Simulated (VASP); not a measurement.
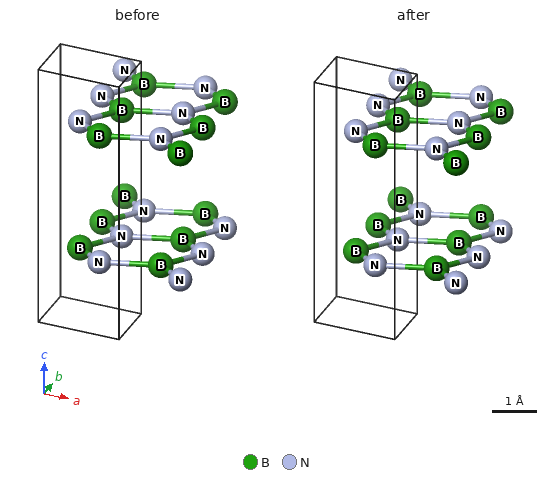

The structure of a crystal of BN (set up in P6_3/mmc) before (left) and after (right) a relaxation, at one scale.

A ball-and-stick model of the cell of the calculation, repeated 2 × 3 × 1 with one cell outlined, seen slightly off an axis.

The run lets cell and atoms move.

These are results of Kohn-Sham DFT of a periodic cell, LDA, VASP PAW LDA potentials, recommended (VASP 6.6.1), not measurements.

The input:
```
  ALGO = Normal
  EDIFF = 1E-7
  EDIFFG = -0.002
  ENCUT = 350
  GGA = CA
  IBRION = 2
  ISIF = 3
  ISMEAR = 0
  LASPH = True
  LCHARG = False
  LREAL = False
  LWAVE = False
  NELM = 60
  NSW = 80
  PREC = Accurate
  SIGMA = 0.02
```

Launched with:
```bash
cat potpaw_LDA.64/B/POTCAR potpaw_LDA.64/N/POTCAR > POTCAR
mpirun -np 1 vasp_std > vasp.out
```

Summarise the run.

Over 5 geometry steps the energy falls by 49.0 meV per cell of the calculation. All forces vanish by symmetry, so only the cell relaxes. Pressure: −5.64 GPa at the start and 0.00 GPa at the end. No atom moves by more than 0.005 Å relative to the cell. Cell: a = b 2.475 → 2.472 Å (−0.1 %), c 5.932 → 5.632 Å (−5.1 %). Volume −5.3 %. The space group stays P6_3/mmc (No. 194). It ran on 1 thread of Intel(R) Xeon(R) 6975P-C (Granite Rapids), on a shared host.

Time and hardware: the LDA cell relaxation behind this (4 atoms in its input) took 9 s (wall time) on one MPI rank of Intel Xeon 6975P-C (Granite Rapids). The machine was shared, so the time is rough.

A closer look at the VASP input:

A setting needs another look in the VASP run above. ENCUT = 350 eV lies below the default cutoff (ENMAX) of the N potential. An incomplete basis shows most in the stress, where it acts as a false pressure (Pulay stress), and so also in a relaxed cell. The usual choice for stresses is about 1.3 times the largest ENMAX.

So the calculation was run again with this line in the INCAR, all else as before:

```
ENCUT = 520
```

|  | first run | second run |
| --- | --- | --- |
| relaxed volume per atom (Å³) | 7.45 | 8.52 |
| relaxed length of the first cell vector (Å) | 2.472 | 2.491 |
| relaxed length of the third cell vector (Å) | 5.632 | 6.348 |
| gap on the k mesh (eV) | 4.02 | 4.19 |

With the change the relaxed volume per atom grows by 1.07 Å³ (14 %) and the gap rises by 0.17 eV. As far as this setting goes, the second run's values are the better ones. But the second run ends far from its input cell, whose plane waves it kept, so it should be relaxed again from there. The other settings and the input cell are as before, and weren't tested.

Both runs used VASP 6.6.1, the later one in a build with local bug fixes that don't change this comparison. The second took 24 s on one core of an Intel Xeon 6975P-C, on a shared host.
